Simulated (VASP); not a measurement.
## A VASP study of DySc (PBEsol + D3): structure first, properties next

Wanted: the relaxed cell of DySc and its properties. The steps: relaxing cell and atoms (PBEsol + D3), second relaxation, single point with fields (PBEsol + D3), density of states (PBEsol + D3) and optical spectrum (PBEsol + D3). The cell is invented: it takes the structure of a Materials Project entry for DyAl (space group 221 there), with some of its atoms replaced by other elements, volume scaled by an estimate. It may not be a known or stable phase.

Main program and level: VASP 6.6.1; PBEsol with D3, spin-polarised from a ferromagnetic start (one magnetic atom a cell); plane waves and PAW (Dy, Sc_sv), in the first sound run; inputs show where later runs differ.

**1. The structure**

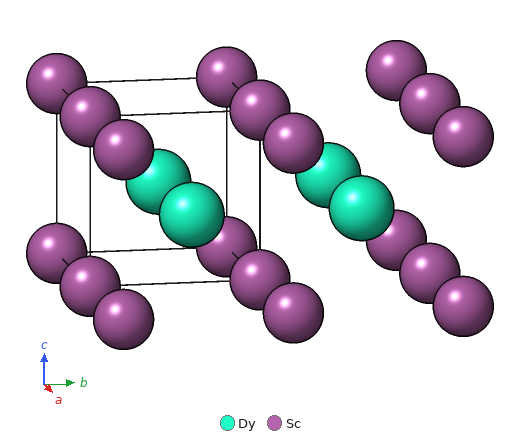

Start, viewed slightly off an axis; dysprosium teal, scandium purple. 2×2×1 cells are drawn. Some periodic images of atoms are drawn too.

Coordinates:

```cif
data_structure
_symmetry_space_group_name_H-M 'Pm-3m'
_symmetry_Int_Tables_number 221
_cell_length_a 3.7776
_cell_length_b 3.7776
_cell_length_c 3.7776
_cell_angle_alpha 90.000
_cell_angle_beta 90.000
_cell_angle_gamma 90.000
_cell_volume 53.91
loop_
_atom_site_label
_atom_site_type_symbol
_atom_site_symmetry_multiplicity
_atom_site_Wyckoff_symbol
_atom_site_fract_x
_atom_site_fract_y
_atom_site_fract_z
_atom_site_occupancy
Dy1 Dy 1 b 0.50000 0.50000 0.50000 1
Sc1 Sc 1 a 0.00000 0.00000 0.00000 1
```

**2. Relaxing cell and atoms (PBEsol + D3)**

Properties are meant for the cell that this level of theory prefers, so cell and atoms are relaxed first (ISIF = 3) until forces and stress are small; EDIFFG sets the threshold. PBEsol restores the gradient expansion of exchange and is tuned for the cells of solids. A dispersion term adds the long-range attraction that semilocal functionals lack. D3 makes the C6 coefficients depend on coordination; zero damping switches the term off at short range.

The input, INCAR:

```
SYSTEM = DySc
PREC = Accurate
ENCUT = 450
EDIFF = 1E-06
NELM = 100
ISMEAR = 1
SIGMA = 0.2
LREAL = .FALSE.
ALGO = Normal
GGA = PS
IVDW = 11
ISPIN = 2
MAGMOM = 5 0
LMAXMIX = 6
LORBIT = 11
LWAVE = .FALSE.
LCHARG = .FALSE.
IBRION = 2
NSW = 60
ISIF = 3
EDIFFG = -0.01
```

The input, POSCAR:

```
DySc
1.0
    3.7776290000      0.0000000000      0.0000000000
    0.0000000000      3.7776290000      0.0000000000
    0.0000000000      0.0000000000      3.7776290000
Dy Sc
1 1
Direct
    0.5000000000      0.5000000000      0.5000000000
    0.0000000000      0.0000000000      0.0000000000
```

The input, KPOINTS:

```
Automatic mesh
0
Gamma
7 7 7
0 0 0
```

The projector-augmented-wave data sets are Dy and Sc_sv (PBE family, release 64).

Run with:

```sh
mpirun -np 1 vasp_std
```

Log:

```text
[banner, memory and clock lines left out]
running    1 mpi-ranks, on    1 nodes
 distrk:  each k-point on    1 cores,    1 groups
 distr:  one band on    1 cores,    1 groups

 POSCAR found type information on POSCAR DySc
 POSCAR found :  2 types and       2 ions
|                                                                             |
|               ----> ADVICE to this user running VASP <----                  |
|                                                                             |
|     You enforced a specific xc type in the INCAR file but a different       |
|     [... a line on the potential file left out ...]
|     I HOPE YOU KNOW WHAT YOU ARE DOING!                                     |
|                                                                             |

 LDA part: xc-table for (Slater+PW92), standard interpolation
 POSCAR, INCAR and KPOINTS ok, starting setup
 FFT: planning ... GRIDC
 FFT: planning ... GRID_SOFT
 FFT: planning ... GRID
 WAVECAR not read
 entering main loop
       N       E                     dE             d eps       ncg     rms          rms(c)
DAV:   1     0.188876722872E+03    0.18888E+03   -0.11392E+04  2410   0.558E+03
DAV:   2     0.185192994300E+02   -0.17036E+03   -0.16140E+03  2238   0.579E+02
DAV:   3    -0.990365851306E+01   -0.28423E+02   -0.26519E+02  2758   0.147E+02
DAV:   4    -0.145894233904E+02   -0.46858E+01   -0.46237E+01  3478   0.480E+01
DAV:   5    -0.150118792221E+02   -0.42246E+00   -0.41885E+00  3134   0.146E+01    0.235E+01
DAV:   6    -0.312140695439E+02   -0.16202E+02   -0.96129E+01  2280   0.231E+02    0.174E+02
DAV:   7    -0.179147887721E+02    0.13299E+02   -0.61529E+00  2520   0.389E+01    0.117E+02
DAV:   8    -0.171266530010E+02    0.78814E+00   -0.13934E+01  2650   0.599E+01    0.529E+01
DAV:   9    -0.153964423109E+02    0.17302E+01   -0.21081E+00  3298   0.238E+01    0.370E+01
DAV:  10    -0.165010029099E+02   -0.11046E+01   -0.92356E-01  3248   0.184E+01    0.425E+01
DAV:  11    -0.163310971675E+02    0.16991E+00   -0.21063E-01  2958   0.393E+00    0.372E+01
DAV:  12    -0.145054753964E+02    0.18256E+01   -0.11247E+00  2536   0.243E+01    0.195E+01
DAV:  13    -0.142744542213E+02    0.23102E+00   -0.42319E-01  3268   0.129E+01    0.919E+00
DAV:  14    -0.142977152466E+02   -0.23261E-01   -0.86087E-02  2902   0.321E+00    0.102E+01
DAV:  15    -0.142786739324E+02    0.19041E-01   -0.39878E-02  2782   0.357E+00    0.823E+00
DAV:  16    -0.143038660805E+02   -0.25192E-01   -0.97631E-02  2632   0.497E+00    0.533E+00
DAV:  17    -0.143497298440E+02   -0.45864E-01   -0.40561E-02  3310   0.252E+00    0.527E+00
DAV:  18    -0.143249920928E+02    0.24738E-01   -0.23558E-02  2856   0.187E+00    0.580E+00
DAV:  19    -0.143228428012E+02    0.21493E-02   -0.44245E-03  3306   0.895E-01    0.622E+00
DAV:  20    -0.143226069118E+02    0.23589E-03   -0.24131E-01  2802   0.331E+00    0.705E+00
DAV:  21    -0.143381332880E+02   -0.15526E-01   -0.19156E-02  2948   0.142E+00    0.703E+00
DAV:  22    -0.143323284951E+02    0.58048E-02   -0.11770E-03  2660   0.506E-01    0.692E+00
DAV:  23    -0.143030829492E+02    0.29246E-01   -0.14687E-02  2514   0.163E+00    0.566E+00
DAV:  24    -0.142929997223E+02    0.10083E-01   -0.87520E-03  2882   0.198E+00    0.432E+00
DAV:  25    -0.142800875515E+02    0.12912E-01   -0.79511E-03  2972   0.152E+00    0.272E+00
DAV:  26    -0.142795451688E+02    0.54238E-03   -0.16794E-03  3130   0.578E-01    0.244E+00
DAV:  27    -0.142763599219E+02    0.31852E-02   -0.13601E-03  2934   0.982E-01    0.155E+00
DAV:  28    -0.142754881687E+02    0.87175E-03   -0.13088E-03  2928   0.513E-01    0.107E+00
DAV:  29    -0.142750764095E+02    0.41176E-03   -0.40546E-04  2988   0.293E-01    0.675E-01
DAV:  30    -0.142748678533E+02    0.20856E-03   -0.60549E-04  2746   0.316E-01    0.454E-01
DAV:  31    -0.142748920901E+02   -0.24237E-04   -0.80702E-05  2644   0.103E-01    0.357E-01
DAV:  32    -0.142748610725E+02    0.31018E-04   -0.95288E-05  2824   0.972E-02    0.170E-01
DAV:  33    -0.142748389872E+02    0.22085E-04   -0.11853E-05  2332   0.690E-02    0.996E-02
DAV:  34    -0.142748402506E+02   -0.12633E-05   -0.10481E-05  2164   0.552E-02    0.884E-02
DAV:  35    -0.142748319344E+02    0.83162E-05   -0.88186E-06  1774   0.615E-02    0.336E-02
DAV:  36    -0.142748316689E+02    0.26552E-06   -0.63328E-06  1490   0.390E-02
   1 F= -.14808816E+02 E0= -.14777461E+02  d E =-.148088E+02  mag=     4.6035
 curvature:   0.00 expect dE= 0.000E+00 dE for cont linesearch  0.000E+00
 trial: gam= 0.00000 g(F)=  0.000E+00 g(S)=  0.723E-01 ort = 0.000E+00 (trialstep = 0.100E+01)
 search vector abs. value=  0.723E-01
 bond charge predicted
       N       E                     dE             d eps       ncg     rms          rms(c)
DAV:   1    -0.279323325782E+02   -0.13658E+02   -0.53999E+01  2710   0.143E+02    0.567E+01
DAV:   2    -0.203630407225E+03   -0.17570E+03   -0.72117E+02  1892   0.105E+03    0.113E+03
DAV:   3    -0.210628043823E+03   -0.69976E+01   -0.61828E+01  3030   0.692E+01    0.190E+03
DAV:   4    -0.126020823679E+03    0.84607E+02   -0.24364E+01  2584   0.421E+01    0.164E+03
DAV:   5    -0.380544344824E+02    0.87966E+02   -0.72622E+01  2894   0.907E+01    0.268E+02
DAV:   6    -0.169800568862E+02    0.21074E+02   -0.15601E+01  3136   0.560E+01    0.775E+01
DAV:   7    -0.134752221207E+02    0.35048E+01   -0.94706E+00  2974   0.480E+01    0.373E+01
DAV:   8    -0.140622608761E+02   -0.58704E+00   -0.39300E+00  2806   0.550E+01    0.246E+01
DAV:   9    -0.144899293569E+02   -0.42767E+00   -0.14383E+00  3214   0.218E+01    0.264E+01
DAV:  10    -0.147153711540E+02   -0.22544E+00   -0.35394E-01  3446   0.908E+00    0.239E+01
DAV:  11    -0.143939113882E+02    0.32146E+00   -0.23580E-01  2740   0.100E+01    0.724E+00
DAV:  12    -0.143189181307E+02    0.74993E-01   -0.12805E-01  3022   0.750E+00    0.653E+00
DAV:  13    -0.143166691328E+02    0.22490E-02   -0.31181E-02  3092   0.218E+00    0.820E+00
DAV:  14    -0.143178244631E+02   -0.11553E-02   -0.42809E-02  3164   0.222E+00    0.581E+00
DAV:  15    -0.143354580508E+02   -0.17634E-01   -0.62102E-02  3202   0.469E+00    0.321E+00
DAV:  16    -0.143252243180E+02    0.10234E-01   -0.20964E-02  3006   0.276E+00    0.336E+00
DAV:  17    -0.143286166092E+02   -0.33923E-02   -0.97266E-03  3060   0.194E+00    0.364E+00
DAV:  18    -0.143268259069E+02    0.17907E-02   -0.29124E-03  3252   0.851E-01    0.196E+00
DAV:  19    -0.143265265484E+02    0.29936E-03   -0.12151E-03  3440   0.531E-01    0.111E+00
DAV:  20    -0.143265553311E+02   -0.28783E-04   -0.39799E-04  3426   0.276E-01    0.953E-01
DAV:  21    -0.143266249709E+02   -0.69640E-04   -0.18700E-04  3224   0.181E-01    0.875E-01
DAV:  22    -0.143266121531E+02    0.12818E-04   -0.10322E-04  3074   0.204E-01    0.928E-01
DAV:  23    -0.143266179926E+02   -0.58394E-05   -0.15824E-04  2930   0.177E-01    0.831E-01
DAV:  24    -0.143266171683E+02    0.82427E-06   -0.15275E-05  2630   0.334E-02    0.807E-01
DAV:  25    -0.143266186690E+02   -0.15007E-05   -0.18929E-05  1846   0.958E-02    0.838E-01
DAV:  26    -0.143266161833E+02    0.24857E-05   -0.33496E-06  1604   0.421E-02    0.843E-01
DAV:  27    -0.143266172058E+02   -0.10225E-05   -0.14768E-06  1456   0.296E-02    0.845E-01
DAV:  28    -0.143266177871E+02   -0.58131E-06   -0.78275E-07  1486   0.138E-02
   2 F= -.14907441E+02 E0= -.14916639E+02  d E =-.986250E-01  mag=     4.9378
 trial-energy change:   -0.098625  1 .order   -0.035588   -0.072272    0.001095
 step:   0.9976(harm=  0.9851)  dis= 0.00000  next Energy=   -14.907442 (dE=-0.986E-01)
 reached required accuracy - stopping structural energy minimisation
```

Elapsed: 2.1 min, on 1 MPI rank of AMD EPYC 9R14 (Zen 4), shared host; peak memory 0.19 GiB.

Lines that name or quote the potential files are left out of all logs, and their timing lines are given in words.

From OUTCAR (step 2):

```text
ion  position               nearest neighbor table
   1  0.500  0.500  0.500-   2 3.27   2 3.27   2 3.27   2 3.27   2 3.27   2 3.27   2 3.27   2 3.27

  LATTYP: Found a simple cubic cell.
 ALAT       =     3.7776290000

 Subroutine GETGRP returns: Found 48 space group operations
 (whereof 48 operations were pure point group operations)

The static configuration has the point symmetry O_h .

 Found     20 irreducible k-points:

   k-points           NKPTS =     20   k-points in BZ     NKDIM =     20   number of bands    NBANDS=     22

   dimension x,y,z NGX =    28 NGY =   28 NGZ =   28
   dimension x,y,z NGXF=    56 NGYF=   56 NGZF=   56

   ENCUT  =  450.0 eV  33.07 Ry    5.75 a.u.   6.53  6.53  6.53*2*pi/ulx,y,z

   NELECT =      31.0000    total number of electrons

 k-points in reciprocal lattice and weights: Automatic mesh
   0.00000000  0.00000000  0.00000000       0.003
   0.14285714  0.00000000  0.00000000       0.017
   0.28571429  0.00000000  0.00000000       0.017
   0.42857143  0.00000000  0.00000000       0.017
   0.14285714  0.14285714  0.00000000       0.035
   0.28571429  0.14285714  0.00000000       0.070
   0.42857143  0.14285714  0.00000000       0.070
   0.28571429  0.28571429  0.00000000       0.035
   0.42857143  0.28571429  0.00000000       0.070
[...]
0.42857143  0.42857143  0.28571429       0.070
   0.42857143  0.42857143  0.42857143       0.023

 Edisp (eV)   -0.53398

 average (electrostatic) potential at core
       1 -38.4415       2 -47.1267

 E-fermi :   3.7231

 spin component 1
 k-point     1 :       0.0000    0.0000    0.0000
  band No.  band energies     occupation
    ...
     14       0.5481      1.00000
     15       0.5481      1.00000
     16       0.5481      1.00000
     17       1.9527      1.00000
     18       1.9527      1.00000
     19       5.2862     -0.00000
     20       5.2862     -0.00000
     21       5.2862     -0.00000
     22       7.2912     -0.00000

 k-point     2 :       0.1429    0.0000    0.0000
  band No.  band energies     occupation
    ...
     14       0.5268      1.00000
     15       0.5519      1.00000
     16       0.5519      1.00000
     17       2.1418      1.00000
     18       2.1554      1.00000
     19       5.2464     -0.00000
     20       5.2464     -0.00000
     21       5.4072     -0.00000
     22       6.8932     -0.00000

 k-point     3 :       0.2857    0.0000    0.0000
  band No.  band energies     occupation
    ...
     14       0.4892      1.00000
     15       0.5618      1.00000
     16       0.5618      1.00000
     17       2.4091      1.00000
     18       2.7281      1.00000
     19       5.2067     -0.00000
     20       5.2067     -0.00000
     21       5.7257     -0.00000
     22       5.9076     -0.00000

 k-point     4 :       0.4286    0.0000    0.0000
  band No.  band energies     occupation
    ...
     14       0.5714      1.00000
     15       0.5714      1.00000
     16       0.6813      1.00000
     17       2.0657      1.00000
     18       3.6082      0.90836
     19       4.7205     -0.00000
     20       5.2924     -0.00000
     21       5.2924     -0.00000
     22       6.1187     -0.00000

 k-point     5 :       0.1429    0.1429    0.0000
  band No.  band energies     occupation
    ...
     14       0.5246      1.00000
     15       0.5435      1.00000
     16       0.5560      1.00000
     17       2.3035      1.00000
     18       2.3610      1.00000
     19       4.9795     -0.00000
     20       5.1168     -0.00000
     21       5.7002     -0.00000
     22       6.9397     -0.00000

 k-point     6 :       0.2857    0.1429    0.0000
  band No.  band energies     occupation
    ...
     14       0.4982      1.00000
     15       0.5531      1.00000
     16       0.5665      1.00000
     17       2.5232      1.00000
     18       2.8743      1.00000
     19       4.7856     -0.00000
     20       4.8410     -0.00000
     21       5.7269     -0.00000
     22       6.2498     -0.00000

 Edisp (eV)   -0.58082

  Total       0.01515     0.01515     0.01515     0.00000     0.00000    -0.00000
  in kB       0.48436     0.48436     0.48436     0.00000     0.00000    -0.00000
  external pressure =        0.48 kB  Pullay stress =        0.00 kB

  energy-cutoff  :      450.00
  volume of cell :       50.10
      direct lattice vectors                 reciprocal lattice vectors
     3.686565415 -0.000000000  0.000000000     0.271255189  0.000000000  0.000000000
    -0.000000000  3.686565415  0.000000000     0.000000000  0.271255189  0.000000000
    -0.000000000 -0.000000000  3.686565415    -0.000000000 -0.000000000  0.271255189

 POSITION                                       TOTAL-FORCE (eV/Angst)
 -----------------------------------------------------------------------------------
      1.84328      1.84328      1.84328        -0.000000     -0.000000      0.000000
      0.00000      0.00000      0.00000         0.000000      0.000000      0.000000
 -----------------------------------------------------------------------------------
    total drift:                                0.000000      0.000000      0.000000

  FREE ENERGIE OF THE ION-ELECTRON SYSTEM (eV)
  ---------------------------------------------------
  free  energy   TOTEN  =       -14.9074409263 eV

  energy  without entropy=      -14.9350342604  energy(sigma->0) =      -14.91663870

 reached required accuracy - stopping structural energy minimisation

 total charge
# of ion       s       p       d       f       tot
--------------------------------------------------
    1        2.173   5.779   0.662   9.202  17.816
    2        2.303   6.113   1.030   0.000   9.446
--------------------------------------------------
tot          4.476  11.892   1.693   9.202  27.262

 magnetization (x)
# of ion       s       p       d       f       tot
--------------------------------------------------
    1        0.012  -0.046   0.108   4.651   4.725
    2       -0.006   0.012   0.007   0.000   0.013
--------------------------------------------------
tot          0.005  -0.034   0.115   4.651   4.738

[... 6 further parts left out ...]
```

CONTCAR:

```
DySc
   1.00000000000000
     3.6865654147677835   -0.0000000000000000    0.0000000000000000
    -0.0000000000000000    3.6865654147677835    0.0000000000000000
    -0.0000000000000000   -0.0000000000000000    3.6865654147677835
  Dy              Sc
     1     1
Direct
     0.5000000000000000    0.5000000000000000    0.5000000000000000
     0.0000000000000000    0.0000000000000000    0.0000000000000000
```

The cell holds one magnetic atom, so no antiferromagnetic order fits into it. The k-mesh is coarse for a metal. Without U or exact exchange the f electrons of Dy come out too delocalised, which can shrink the cell and pin f bands at the Fermi level. LASPH is off, so gradient terms of the non-spherical density inside the spheres are left out; for open d or f shells this can shift gaps and moments. The PAW data sets were made with PBE, which is usual practice but a small mismatch for other functionals. Dispersion corrections of this kind ignore metallic screening and tend to overbind metals. The run keeps the 48 symmetry operations of its start, so it cannot find a distortion of lower symmetry.

The steps of the relaxation:

| step | energy less that of the first step (eV) | largest force (eV/Å) | pressure (GPa) | volume (Å³) |
| --- | --- | --- | --- | --- |
| 1 | 0.0000 | 0.0000 | -2.97 | 53.91 |
| 2 | -0.0986 | 0.0000 | 0.05 | 50.10 |

| conventional cell, symmetrised | before | after | change |
| --- | --- | --- | --- |
| a (Å) | 3.778 | 3.687 | -2.4 % |
| b (Å) | 3.778 | 3.687 | -2.4 % |
| c (Å) | 3.778 | 3.687 | -2.4 % |
| volume (Å³/atom) | 26.95 | 25.05 | -7.1 % |

Final coordinates:

```
Dy Sc
1.0
     3.68657    0.00000    0.00000
     0.00000    3.68657    0.00000
     0.00000    0.00000    3.68657
Dy Sc
1 1
Direct
  0.50000 0.50000 0.50000
  0.00000 0.00000 0.00000
```

This step gave:

```yaml
electrons: 31
bands: 22
irreducible_k_points: 20
symmetry_operations: 48
free_energy_toten: -14.91 eV
energy_at_zero_smearing: -14.92 eV
fermi_energy: 3.723 eV
pressure: 0.04844 GPa
moment_of_the_cell_from_the_last_line_of_the_log: 4.938 μB
metallic: yes
scf_cycles_over_all_ionic_steps: 64
```

Spin moment in the PAW sphere by atom:

| atom | spin moment in the PAW sphere (μB) |
| --- | --- |
| Dy1 | 4.72 |
| Sc2 | 0.01 |

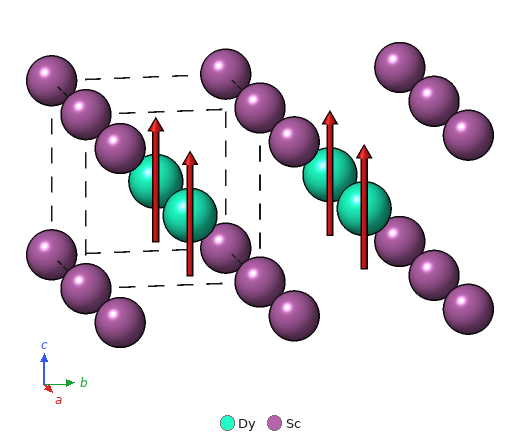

Spin moment in the PAW sphere as arrows, the longest 4.72 μB. Up and down stand for the sign. Arrows give size and sign along the axis of quantisation, drawn up and down the page. 2×2×1 cells are drawn. Some periodic images of atoms are drawn too.

It ends with forces that vanish by symmetry and a pressure of 0.05 GPa.

**Going back: LASPH was left off**

The input of the cell relaxation in step 2 doesn't set LASPH, which is off by default. Inside the PAW spheres, exchange and correlation then miss part of what the density's non-spherical shape contributes. That usually matters most for d and f shells, such as those of Dy and Sc, and VASP doesn't warn of it.

The rerun turns LASPH on. Its thresholds are tighter too, and the first input is also run with tightened thresholds, to tell their effect from the setting's. Changes to INCAR:

```diff
-EDIFF = 1E-06
+EDIFF = 1E-08
-NELM = 100
+NELM = 300
-NSW = 60
+NSW = 200
-EDIFFG = -0.01
+EDIFFG = -0.0035
+KPAR = 2
+LASPH = .TRUE.
```

KPAR shares the k points among the ranks. Started by `mpirun -np 2 vasp_std`, it ends with:

```text
DAV:  11    -0.145373065931E+02   -0.39879E-07   -0.78447E-08  2302   0.208E-03    0.450E-03
DAV:  12    -0.145373066170E+02   -0.23846E-07   -0.14673E-08  1424   0.153E-03    0.398E-03
DAV:  13    -0.145373066187E+02   -0.17253E-08   -0.26899E-08  1498   0.164E-03
  14 F= -.15110144E+02 E0= -.15112321E+02  d E =-.751029E-05  mag=     4.9071
 curvature:  -0.36 expect dE=-0.783E-06 dE for cont linesearch -0.782E-06
 trial: gam=-0.23655 g(F)=  0.292E-59 g(S)=  0.219E-05 ort = 0.567E-05 (trialstep = 0.125E+00)
 search vector abs. value=  0.329E-06
 reached required accuracy - stopping structural energy minimisation
```

The runs of the test:

| run | LASPH | volume (Å³/atom) | lattice constant a (Å) | moment of the cell (μB) | largest atomic moment (μB) | wall time |
| --- | --- | --- | --- | --- | --- | --- |
| first run | off | 25.052 | 3.687 | 4.938 | 4.725 | 2.1 min |
| tighter thresholds | off | 25.043 | 3.686 | 4.937 | 4.721 | 1.7 min |
| rerun | on | 25.342 | 3.701 | 4.907 | 4.689 | 5.9 min |

The first run was on 1 MPI rank of AMD EPYC 9R14 (Zen 4), shared host. The new runs used another build of VASP 6.6.1, on 2 MPI ranks of AMD EPYC (Zen 3) in a virtual machine, shared host.

The volume goes from 25.052 to 25.342 Å³/atom (+1.2 %) and the lattice constant a goes from 3.687 to 3.701 Å (+0.4 %). An open f shell has many self-consistent states close together, and a small change of settings can tip a run from one into another. So part of these changes can be a change of state, and no run here is shown to hold the lowest.

[end of part 1 of 3]

[Lines on the potential files, build, host, timing and source positions are cut from VASP's logs without a mark.]

[Logs are printed without paths, hosts, clocks, repeated set-up lines and the standing remarks that a program may print on its own settings, such as how far it seeks lower states.]

[Hosts, paths, dates, database ids (printed as entryN), source tags and the programs' standing remarks are cut or masked in the printed files.]

[In band tables of VASP the shares of atoms and orbitals are scaled to a sum of 1 inside the atoms' spheres.]
